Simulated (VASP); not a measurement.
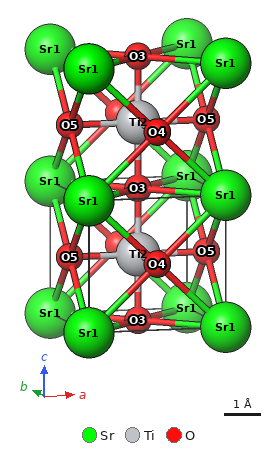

Starting structure of crystalline SrTiO₃ (a generated structure, set up in P4/mmm). Style: ball-and-stick. Shown: the cell of the calculation, repeated 1 × 1 × 2 with one cell outlined, slightly off an axis.

The run lets the atoms and part of the cell move.

These are results of VASP, Kohn-Sham DFT of a periodic cell, LDA, VASP PAW LDA potentials, recommended, not measurements.

Input
```
SYSTEM = SrTiO3
  ALGO = Fast
  EDIFF = 1E-6
  EDIFFG = -0.01
  ENCUT = 220
  IBRION = 2
  ISIF = 3
  ISMEAR = 0
  LASPH = .True.
  LATTICE_CONSTRAINTS = .FALSE. .FALSE. .TRUE.
  LCHARG = .False.
  LREAL = .False.
  LWAVE = .False.
  NELM = 80
  NSW = 60
  PREC = Accurate
  SIGMA = 0.02
```

Run as
```bash
cat potpaw_LDA.64/Sr_sv/POTCAR potpaw_LDA.64/Ti_sv/POTCAR potpaw_LDA.64/O/POTCAR > POTCAR
mpirun -np 1 vasp_std > vasp.out
```

The structure:
```
Sr Ti O
1.0
     4.02808    0.00000    0.00000
     0.00000    4.02808    0.00000
     0.00000    0.00000    3.77860
Sr Ti O
1 1 3
Direct
  0.00000 0.00000 0.00000
  0.50000 0.50000 0.50000
  0.50000 0.50000 0.00000
  0.50000 0.00000 0.50000
  0.00000 0.50000 0.50000
```

### Predict the outcome.

The energy falls by 2.751 eV per cell of the calculation in 8 geometry steps. All forces vanish by symmetry, so only the cell relaxes. The pressure goes from −128.88 to −81.66 GPa. No atom moves by more than 0.005 Å relative to the cell. Cell: a = b unchanged at 4.028 Å, c 3.779 → 3.364 Å (−11.0 %). Volume −11.0 %. Some distances before and after: Sr1–Sr1 3.779 → 3.364 Å, Ti2–O3 1.889 → 1.682 Å, Sr1–O4 2.761 → 2.624 Å, Sr1–Ti2 3.418 → 3.308 Å. Among the angles between lasting bonds that change: Sr1–O4–Sr1 93.7° → 100.3°, Sr1–O4–Sr1 86.3° → 79.7°. The space group stays P4/mmm (No. 123). At step 1 the optimiser overshot: the energy rose above the start, and the next steps came back. The volume changes by over a tenth within one run on a fixed set of plane waves, so the end point should be relaxed again from the new cell. It ran on 1 thread of Intel(R) Xeon(R) 6975P-C (Granite Rapids) (shared host).

Step by step:

```
step  E − E(0), meV/atom  pressure, GPa  volume, Å³/atom
   0                0.00        -128.88           12.262
   1            12734.85         441.13            6.889
   2             2031.72        -102.39           11.630
   3             -269.21         -95.83           11.325
   4             -543.96         -75.68           10.795
   5             -550.20         -82.38           10.933
   6             -550.24         -81.14           10.907
   7             -549.96         -83.01           10.947
   8             -550.29         -81.66           10.918
```

After the run, drawn alike:

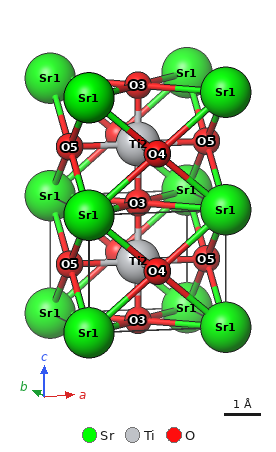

Cost: the LDA cell relaxation behind this (5 atoms in its input) took 61 s of wall time on one MPI rank of Intel Xeon 6975P-C (Granite Rapids). The machine was shared, so the time is rough.

Follow-up:

A setting needs another look in the VASP run above. ENCUT = 220 eV lies below the default cutoff (ENMAX) of the O potential. An incomplete basis shows most in the stress, where it acts as a false pressure (Pulay stress), and so also in a relaxed cell. The usual choice for stresses is about 1.3 times the largest ENMAX.

The run was repeated with this line in the INCAR, all else as before:

```
ENCUT = 520
```

|  | first run | second run |
| --- | --- | --- |
| relaxed volume per atom (Å³) | 10.92 | 12.26 |
| relaxed length of the third cell vector (Å) | 3.364 | 3.777 |
| gap on the k mesh (eV) | 1.98 | 1.84 |

With the change the relaxed volume per atom grows by 1.34 Å³ (12 %) and the gap falls by 0.14 eV. As far as this setting goes, the second run's values are the better ones. The other settings and the input cell are as before, and weren't tested. The table's cell vectors are those of the input file, which needn't be the axes named or drawn above. Both runs hold part of the cell fixed (LATTICE_CONSTRAINTS).

Both runs used VASP 6.6.1, the later one in a build with local bug fixes that don't change this comparison. The second took 35 s on one core of an Intel Xeon 6975P-C, on a shared host.
